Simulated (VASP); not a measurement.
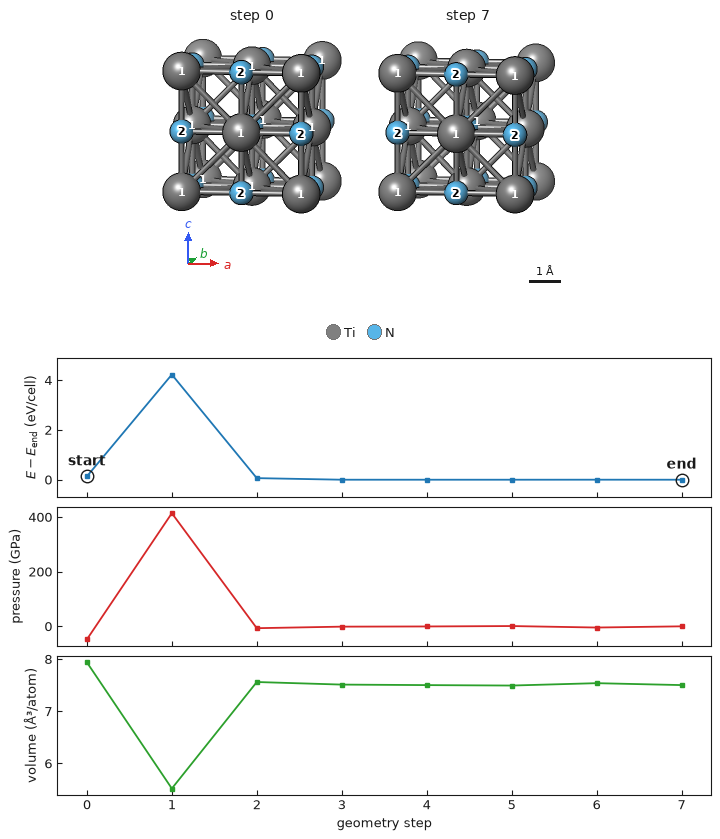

First and last geometry of a relaxation of a crystal of TiN (set up in Fm-3m), with the history of the run. Style: ball-and-stick. Shown: the conventional cell (4 times the calculation's cell), slightly off an axis. Lengths and directions refer to the drawn axes.

The run lets cell and atoms move.

The calculation used VASP, Kohn-Sham DFT of a periodic cell, PBE, VASP PAW PBE potentials, recommended.

The input:
```
SYSTEM = TiN
PREC = Accurate
ENCUT = 200
EDIFF = 1E-7
ISMEAR = 0
SIGMA = 0.02
LREAL = .False.
LASPH = .True.
NELM = 100
ALGO = Fast
ISIF = 3
LWAVE = .False.
LCHARG = .False.
GGA = PE
IBRION = 2
NSW = 80
EDIFFG = -0.002
```

Command:
```bash
cat potpaw_PBE.64/Ti_sv/POTCAR potpaw_PBE.64/N/POTCAR > POTCAR
mpirun -np 1 vasp_std > vasp.out
```

> What do the curves and the structures tell?

It converged. The atoms keep their places relative to the cell (all moves are under 0.005 Å). Cell: a = b = c 3.990 → 3.915 Å (−1.9 %). Volume −5.5 %. Some distances before and after: Ti1–Ti1 2.821 → 2.769 Å, Ti1–N2 1.995 → 1.958 Å. The space group stays Fm-3m (No. 225). The energy falls by 0.134 eV per cell of the calculation in 7 geometry steps. All forces vanish by symmetry, so only the cell relaxes. The pressure goes from −47.73 to 0.01 GPa. At step 1 the optimiser overshot: the energy rose above the start, and later steps came back. It ran on 1 thread of AMD EPYC 7R13 Processor (Zen 3), on a shared host.

Cost: the PBE cell relaxation behind this (2 atoms in its input) took 1.8 min of wall time on one MPI rank of AMD EPYC 7R13 (Zen 3). The machine was shared, so the time is rough.

A second look at the settings:

A setting needs another look in the VASP run above. ENCUT = 200 eV lies below the default cutoff (ENMAX) of the N potential. An incomplete basis shows most in the stress, where it acts as a false pressure (Pulay stress), and so also in a relaxed cell. The usual choice for stresses is about 1.3 times the largest ENMAX.

The run was repeated with this line in the INCAR, and nothing else changed:

```
ENCUT = 520
```

|  | first run | second run |
| --- | --- | --- |
| relaxed volume per atom (Å³) | 7.50 | 9.56 |
| relaxed length of the first cell vector (Å) | 2.769 | 3.002 |

With the change the relaxed volume per atom grows by 2.06 Å³ (27 %). As far as this setting goes, the second run's values are the better ones. But the second run ends far from its input cell, whose plane waves it kept, so it should be relaxed again from there. The other settings and the input cell are as before, and weren't tested. The table's cell vectors are those of the input file, which needn't be the axes named or drawn above.

Both runs used VASP 6.6.1, the later one in a build with local bug fixes that don't change this comparison. The second took 6.1 min on one core of an Intel Xeon 6975P-C, on a shared host.
